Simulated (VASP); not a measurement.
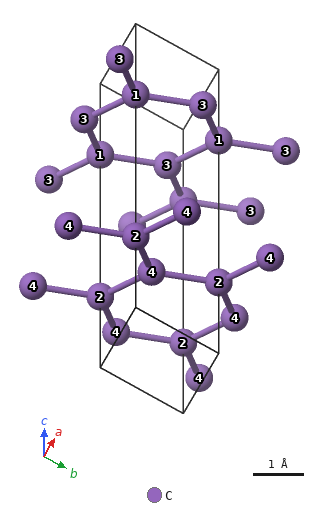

This is the input geometry for a relaxation of a crystal of C (set up in P6_3/mmc). A ball-and-stick model of the cell of the calculation, seen from a free direction.

The run lets cell and atoms move.

All numbers below come from VASP, Kohn-Sham DFT of a periodic cell, PBE with D3(BJ), VASP PAW PBE potentials, recommended.

The input:
```
PREC = Accurate
ENCUT = 200
EDIFF = 1E-7
ISMEAR = 0
SIGMA = 0.02
LREAL = F
LASPH = T
NELM = 100
ALGO = Fast
ISIF = 3
LWAVE = F
LCHARG = F
GGA = PE
IVDW = 12
IBRION = 2
NSW = 80
EDIFFG = -0.002
KPAR = 4
```

Run as
```bash
cat potpaw_PBE.64/C/POTCAR > POTCAR
mpirun -np 4 vasp_std > vasp.out
```

The structure:
```
CELL_PARAMETERS angstrom
2.45600 0.00000 0.00000
-1.22800 2.12696 0.00000
0.00000 0.00000 6.69600
ATOMIC_POSITIONS crystal
C 0.00000 0.00000 0.75000
C 0.00000 0.00000 0.25000
C 0.33333 0.66667 0.75000
C 0.66667 0.33333 0.25000
```

> What does the optimiser find from here?

No atom moves by more than 0.005 Å relative to the cell. The drawn cell changes as follows: a = b 2.456 → 2.364 Å (−3.7 %), c 6.696 → 5.272 Å (−21.3 %); the volume changes by −27.0 %. Among the contacts that change: C1–C3 1.418 → 1.365 Å. The space group stays P6_3/mmc (No. 194). The energy falls by 599 meV per atom in 12 geometry steps. All forces vanish by symmetry, so only the cell relaxes. The pressure goes from −66.99 to 0.01 GPa. At step 1 the optimiser overshot: the energy rose above the start, and later steps came back. The volume changes by over a tenth within one run on a fixed set of plane waves, so the end point should be relaxed again from the new cell.

After the run, drawn alike:

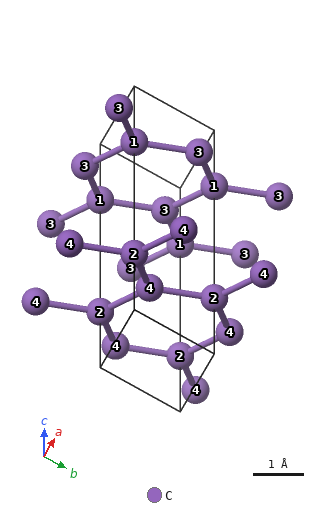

Cost: the PBE+D3(BJ) cell relaxation behind this (4 atoms in its input) needed 29 s (wall time) on 4 MPI ranks of AMD EPYC 7R13 (Zen 3). The host was shared with other jobs, which can slow a run.

Refining the calculation:

There is a fault in the input of the VASP run above. ENCUT = 200 eV lies below the default cutoff (ENMAX) of the C potential. An incomplete basis shows most in the stress, where it acts as a false pressure (Pulay stress), and so also in a relaxed cell. The usual choice for stresses is about 1.3 times the largest ENMAX.

The run was repeated with this line in the INCAR, and nothing else changed:

```
ENCUT = 520
```

|  | first run | second run |
| --- | --- | --- |
| relaxed volume per atom (Å³) | 6.38 | 8.84 |
| relaxed length of the first cell vector (Å) | 2.364 | 2.466 |
| relaxed length of the third cell vector (Å) | 5.272 | 6.713 |

With the change the relaxed volume per atom grows by 2.46 Å³ (39 %). As far as this setting goes, the second run's values are the better ones. The other settings and the input cell are as before, and weren't tested. The table's cell vectors are those of the input file, which needn't be the axes named or drawn above.

Both runs used VASP 6.6.1, the later one in a build with local bug fixes that don't change this comparison. The second took 72 s on one core of an Intel Xeon 6975P-C, on a shared host.
